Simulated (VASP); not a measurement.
Geometry relaxation, with input and output: C (part 2 of 2)

C (Fd-3m, 2 atoms in the cell); Kohn-Sham DFT of a periodic cell, LDA, VASP PAW LDA potentials, recommended, no spin polarisation (VASP 6.6.1); cutoff 350 eV, 8×8×8 k-mesh, Gaussian smearing of 0.02 eV. The structure derives from an entry of the Crystallography Open Database.

Geometry of the input (Å; fractional positions):
```
0.0000  1.7834  1.7834
1.7834  0.0000  1.7834
1.7834  1.7834  0.0000
C  0.0000  0.0000  0.0000
C  0.2500  0.2500  0.2500
```

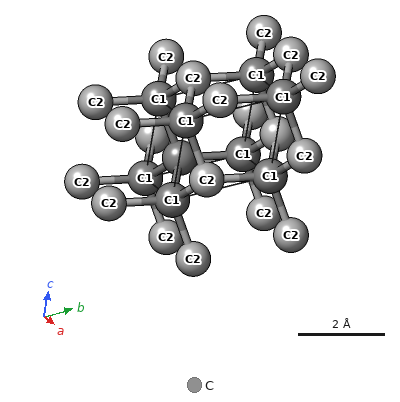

**Figure 1.** The geometry at step 2, counting from 0 (ball-and-stick view of the cell of the calculation, seen slightly off an axis; neighbours outside the cell are drawn fainter; atoms are numbered from 1 in the order of the input).

Parts of OUTCAR, continued:
```
 val. band max:        9.7272291981   @ k =   0.0000   0.0000   0.0000
 cond. band min:      13.8346858483   @ k =   0.3750   0.3750   0.0000
 fundamental gap:      4.1074566501
 Fermi energy:         9.8901772896

 k-point     1 :       0.0000    0.0000    0.0000
  band No.  band energies     occupation
      1     -11.6058      2.00000
      2       9.7272      2.00000
      3       9.7272      2.00000
      4       9.7272      2.00000
      5      15.3004      0.00000
      6      15.3004      0.00000
      7      15.3004      0.00000
      8      23.2509      0.00000

 k-point     2 :       0.1250    0.0000    0.0000
  band No.  band energies     occupation
      1     -11.1741      2.00000
      2       7.3351      2.00000
      3       9.0775      2.00000
      4       9.0775      2.00000
      5      16.1595      0.00000
      6      16.1595      0.00000
      7      16.5982      0.00000
      8      23.5728      0.00000

 k-point     3 :       0.2500    0.0000    0.0000
  band No.  band energies     occupation
      1      -9.8915      2.00000
      2       3.1930      2.00000
      3       7.9940      2.00000
      4       7.9940      2.00000
      5      17.5187      0.00000
      6      17.5187      0.00000
      7      17.9376      0.00000
      8      24.4186      0.00000

 k-point     4 :       0.3750    0.0000    0.0000
  band No.  band energies     occupation
      1      -7.8196      2.00000
      2      -0.8867      2.00000
      3       7.2242      2.00000
      4       7.2242      2.00000
      5      18.1096      0.00000
      6      18.1096      0.00000
      7      18.5538      0.00000
      8      25.0374      0.00000

 k-point     5 :       0.5000    0.0000    0.0000
  band No.  band energies     occupation
      1      -5.7690      2.00000
      2      -3.6421      2.00000
      3       6.9499      2.00000
      4       6.9499      2.00000
      5      18.1588      0.00000
      6      18.1588      0.00000
      7      18.7202      0.00000
      8      25.2014      0.00000

 [... the levels of 18 k-points are left out ...]

 k-point    24 :      -0.3750    0.2500    0.1250
  band No.  band energies     occupation
      1      -4.7651      2.00000
      2      -2.6097      2.00000
      3       3.4619      2.00000
      4       5.0417      2.00000
      5      17.9316      0.00000
      6      19.2213      0.00000
      7      22.8450      0.00000
      8      24.5442      0.00000

 [... further k-points ...]

------------------------ aborting loop because EDIFF is reached ----------------------------------------

  FORCE on cell =-STRESS in cart. coord.  units (eV):
  Direction    XX          YY          ZZ          XY          YZ          ZX
  --------------------------------------------------------------------------------------
  -------------------------------------------------------------------------------------
  Total       -1.5653387     -1.5653387     -1.5653387     -0.0000000     -0.0000000     -0.0000000
  in kB     -221.0876802   -221.0876802   -221.0876802     -0.0000000     -0.0000000     -0.0000000
  external PRESSURE =    -221.0876802 kB  Pullay stress =       0.0000000 kB

 VOLUME and BASIS-vectors are now :
 -----------------------------------------------------------------------------
  energy-cutoff  :      350.00
  volume of cell :       11.34
      direct lattice vectors                 reciprocal lattice vectors
     0.000000000  1.783370000  1.783370000    -0.280368067  0.280368067  0.280368067
     1.783370000  0.000000000  1.783370000     0.280368067 -0.280368067  0.280368067
     1.783370000  1.783370000  0.000000000     0.280368067  0.280368067 -0.280368067

 POSITION                                       TOTAL-FORCE (eV/Angst)
 -----------------------------------------------------------------------------------
      0.00000      0.00000      0.00000        -0.000000     -0.000000      0.000000
      0.89168      0.89168      0.89168         0.000000      0.000000     -0.000000
 -----------------------------------------------------------------------------------
    total drift:                                0.000000      0.000000      0.000000

  FREE ENERGIE OF THE ION-ELECTRON SYSTEM (eV)
  ---------------------------------------------------
  free  energy   TOTEN  =       -20.2788544320 eV

  energy  without entropy=      -20.2788544320  energy(sigma->0) =      -20.27885443

--------------------------------------- Ionic step        2  -------------------------------------------

 number of electron       8.0000004 magnetization

------------------------ aborting loop because EDIFF is reached ----------------------------------------

  FORCE on cell =-STRESS in cart. coord.  units (eV):
  Direction    XX          YY          ZZ          XY          YZ          ZX
  --------------------------------------------------------------------------------------
  -------------------------------------------------------------------------------------
  Total        2.7146184      2.7146184      2.7146184      0.0000000     -0.0000000      0.0000000
  in kB      430.3404287    430.3404287    430.3404287      0.0000000     -0.0000000      0.0000000
  external PRESSURE =     430.3404287 kB  Pullay stress =       0.0000000 kB

 VOLUME and BASIS-vectors are now :
 -----------------------------------------------------------------------------
  energy-cutoff  :      350.00
  volume of cell :       10.11
      direct lattice vectors                 reciprocal lattice vectors
    -0.000000000  1.716033432  1.716033432    -0.291369615  0.291369615  0.291369615
     1.716033432 -0.000000000  1.716033432     0.291369615 -0.291369615  0.291369615
     1.716033432  1.716033432  0.000000000     0.291369615  0.291369615 -0.291369615

 POSITION                                       TOTAL-FORCE (eV/Angst)
 -----------------------------------------------------------------------------------
      1.71603      1.71603      0.00000         0.000000      0.000000      0.000000
      0.85802      0.85802      0.85802        -0.000000     -0.000000     -0.000000
 -----------------------------------------------------------------------------------
    total drift:                                0.000000      0.000000      0.000000

  FREE ENERGIE OF THE ION-ELECTRON SYSTEM (eV)
  ---------------------------------------------------
  free  energy   TOTEN  =       -20.2180709229 eV

  energy  without entropy=      -20.2180709229  energy(sigma->0) =      -20.21807092

--------------------------------------- Ionic step        3  -------------------------------------------

 number of electron       7.9999999 magnetization

------------------------ aborting loop because EDIFF is reached ----------------------------------------

  FORCE on cell =-STRESS in cart. coord.  units (eV):
  Direction    XX          YY          ZZ          XY          YZ          ZX
  --------------------------------------------------------------------------------------
  -------------------------------------------------------------------------------------
  Total       -0.0330268     -0.0330268     -0.0330268      0.0000000     -0.0000000      0.0000000
  in kB       -4.8704155     -4.8704155     -4.8704155      0.0000000     -0.0000000      0.0000000
  external PRESSURE =      -4.8704155 kB  Pullay stress =       0.0000000 kB

 VOLUME and BASIS-vectors are now :
 -----------------------------------------------------------------------------
  energy-cutoff  :      350.00
  volume of cell :       10.86
      direct lattice vectors                 reciprocal lattice vectors
    -0.000000000  1.757898126  1.757898126    -0.284430589  0.284430589  0.284430589
     1.757898126 -0.000000000  1.757898126     0.284430589 -0.284430589  0.284430589
     1.757898126  1.757898126  0.000000000     0.284430589  0.284430589 -0.284430589

 POSITION                                       TOTAL-FORCE (eV/Angst)
 -----------------------------------------------------------------------------------
      0.00000      0.00000      0.00000         0.000000      0.000000      0.000000
      0.87895      0.87895      0.87895        -0.000000     -0.000000     -0.000000
 -----------------------------------------------------------------------------------
    total drift:                                0.000000      0.000000      0.000000

  FREE ENERGIE OF THE ION-ELECTRON SYSTEM (eV)
  ---------------------------------------------------
  free  energy   TOTEN  =       -20.3136349551 eV

  energy  without entropy=      -20.3136349551  energy(sigma->0) =      -20.31363496

--------------------------------------- Ionic step        4  -------------------------------------------

 number of electron       7.9999999 magnetization

 Free energy of the ion-electron system (eV)
  ---------------------------------------------------
  ext. energy  EPLUGINS =         0.00000000
  ---------------------------------------------------
  free energy    TOTEN  =       -20.31365000 eV

  energy without entropy =      -20.31365000  energy(sigma->0) =      -20.31365000

 E-fermi :  10.5267     XC(G=0): -13.7148

 val. band max:       10.3799412616   @ k =   0.0000   0.0000   0.0000
 cond. band min:      14.5937717785   @ k =   0.3750   0.3750   0.0000
 fundamental gap:      4.2138305169
 Fermi energy:        10.5267291885

 k-point     1 :       0.0000    0.0000    0.0000
  band No.  band energies     occupation
      1     -11.5436      2.00000
      2      10.3799      2.00000
      3      10.3799      2.00000
      4      10.3799      2.00000
      5      16.0733      0.00000
      6      16.0733      0.00000
      7      16.0733      0.00000
      8      24.9322      0.00000

 k-point     2 :       0.1250    0.0000    0.0000
  band No.  band energies     occupation
      1     -11.0990      2.00000
      2       7.9061      2.00000
      3       9.6989      2.00000
      4       9.6989      2.00000
      5      16.9725      0.00000
      6      16.9725      0.00000
      7      17.4764      0.00000
      8      25.1690      0.00000

 k-point     3 :       0.2500    0.0000    0.0000
  band No.  band energies     occupation
      1      -9.7767      2.00000
      2       3.6361      2.00000
      3       8.5695      2.00000
      4       8.5695      2.00000
      5      18.3732      0.00000
      6      18.3732      0.00000
      7      19.0029      0.00000
      8      25.7761      0.00000

 k-point     4 :       0.3750    0.0000    0.0000
  band No.  band energies     occupation
      1      -7.6329      2.00000
      2      -0.5724      2.00000
      3       7.7695      2.00000
      4       7.7695      2.00000
      5      18.9549      0.00000
      6      18.9549      0.00000
      7      19.7684      0.00000
      8      26.1620      0.00000

 k-point     5 :       0.5000    0.0000    0.0000
  band No.  band energies     occupation
      1      -5.4479      2.00000
      2      -3.4814      2.00000
      3       7.4863      2.00000
      4       7.4863      2.00000
      5      18.9930      0.00000
      6      18.9930      0.00000
      7      19.9894      0.00000
      8      26.2430      0.00000

 [... the levels of 18 k-points are left out ...]

 k-point    24 :      -0.3750    0.2500    0.1250
  band No.  band energies     occupation
      1      -4.4200      2.00000
      2      -2.3953      2.00000
      3       3.9190      2.00000
      4       5.4849      2.00000
      5      18.7245      0.00000
      6      20.2481      0.00000
      7      24.1035      0.00000
      8      25.7313      0.00000

 [... further k-points ...]

------------------------ aborting loop because EDIFF is reached ----------------------------------------

  FORCE on cell =-STRESS in cart. coord.  units (eV):
  Direction    XX          YY          ZZ          XY          YZ          ZX
  --------------------------------------------------------------------------------------
  -------------------------------------------------------------------------------------
  Total       -0.0016085     -0.0016085     -0.0016085     -0.0000000      0.0000000     -0.0000000
  in kB       -0.2374091     -0.2374091     -0.2374091     -0.0000000      0.0000000     -0.0000000
  external PRESSURE =      -0.2374091 kB  Pullay stress =       0.0000000 kB

 VOLUME and BASIS-vectors are now :
 -----------------------------------------------------------------------------
  energy-cutoff  :      350.00
  volume of cell :       10.86
      direct lattice vectors                 reciprocal lattice vectors
    -0.000000000  1.757388688  1.757388688    -0.284513041  0.284513041  0.284513041
     1.757388688 -0.000000000  1.757388688     0.284513041 -0.284513041  0.284513041
     1.757388688  1.757388688  0.000000000     0.284513041  0.284513041 -0.284513041

 POSITION                                       TOTAL-FORCE (eV/Angst)
 -----------------------------------------------------------------------------------
      1.75739      1.75739      0.00000        -0.000000     -0.000000     -0.000000
      0.87869      0.87869      0.87869         0.000000      0.000000      0.000000
 -----------------------------------------------------------------------------------
    total drift:                                0.000000      0.000000      0.000000

  FREE ENERGIE OF THE ION-ELECTRON SYSTEM (eV)
  ---------------------------------------------------
  free  energy   TOTEN  =       -20.3136500004 eV

  energy  without entropy=      -20.3136500004  energy(sigma->0) =      -20.31365000

 reached required accuracy - stopping structural energy minimisation
```

CONTCAR:
```
C
   1.00000000000000
    -0.0000000000000000    1.7573886884361758    1.7573886884361758
     1.7573886884361758   -0.0000000000000000    1.7573886884361758
     1.7573886884361758    1.7573886884361758    0.0000000000000000
  C
     2
Direct
     0.0000000000000000    0.0000000000000000    1.0000000000000000
     0.2500000000000000    0.2500000000000000    0.2500000000000000

  0.00000000E+00  0.00000000E+00  0.00000000E+00
  0.00000000E+00  0.00000000E+00  0.00000000E+00
```

Trajectory as extended XYZ (Å, eV, eV/Å), 4 frames, from step=0 to step=3:
```
2
Lattice="0.0000 1.7834 1.7834 1.7834 0.0000 1.7834 1.7834 1.7834 0.0000" Properties=species:S:1:pos:R:3:forces:R:3 step=0 energy=-20.27885
C     0.0000    0.0000    0.0000    0.0000   0.0000   0.0000
C     0.8917    0.8917    0.8917    0.0000   0.0000   0.0000
2
Lattice="-0.0000 1.7160 1.7160 1.7160 -0.0000 1.7160 1.7160 1.7160 0.0000" Properties=species:S:1:pos:R:3:forces:R:3 step=1 energy=-20.21807
C     1.7160    1.7160    0.0000    0.0000   0.0000   0.0000
C     0.8580    0.8580    0.8580    0.0000   0.0000   0.0000
2
Lattice="-0.0000 1.7579 1.7579 1.7579 -0.0000 1.7579 1.7579 1.7579 0.0000" Properties=species:S:1:pos:R:3:forces:R:3 step=2 energy=-20.31363
C     0.0000    0.0000    0.0000    0.0000   0.0000   0.0000
C     0.8789    0.8789    0.8789    0.0000   0.0000   0.0000
2
Lattice="-0.0000 1.7574 1.7574 1.7574 -0.0000 1.7574 1.7574 1.7574 0.0000" Properties=species:S:1:pos:R:3:forces:R:3 step=3 energy=-20.31365
C     1.7574    1.7574    0.0000    0.0000   0.0000   0.0000
C     0.8787    0.8787    0.8787    0.0000   0.0000   0.0000
```

Key numbers:

- outcome: converged
- space group (tolerance 0.01 Å): Fd-3m (227)
- electrons treated: 8
- free energy: −20.3137 eV
- gap on the k-point mesh: 4.21 eV
- pressure: −0.02 GPa
- final volume: 10.86 Å³
- largest force (length of the vector) at the end: under 0.001 eV/Å
- final cell: a = 2.485 Å, b = 2.485 Å, c = 2.485 Å, α = 60.00°, β = 60.00°, γ = 60.00°
- hardware: 1 thread of AMD EPYC (Zen 3), 1656 GiB of memory available, shared host
- wall time: 3.8 s
- peak memory: 0.07 GiB

A closer look at the VASP input:

A setting needs another look in the VASP run above. ENCUT = 350 eV lies below the default cutoff (ENMAX) of the C potential. An incomplete basis shows most in the stress, where it acts as a false pressure (Pulay stress), and so also in a relaxed cell. The usual choice for stresses is about 1.3 times the largest ENMAX.

The run was repeated with this line in the INCAR, all else as before:

```
ENCUT = 520
```

|  | first run | second run |
| --- | --- | --- |
| relaxed volume per atom (Å³) | 5.43 | 5.52 |
| relaxed length of the first cell vector (Å) | 2.485 | 2.500 |
| gap on the k mesh (eV) | 4.21 | 4.16 |

With the change the relaxed volume per atom grows by 0.09 Å³ (1.7 %) and the gap falls by 0.05 eV. As far as this setting goes, the second run's values are the better ones. The other settings and the input cell are as before, and weren't tested.

Both runs used VASP 6.6.1, the later one in a build with local bug fixes that don't change this comparison. The second took 4.4 s on one core of an Intel Xeon Platinum 8375C, on a shared host.

The calculation was launched with:

```sh
cat potpaw_LDA.64/C/POTCAR > POTCAR
mpirun -np 1 vasp_std > vasp.out
```
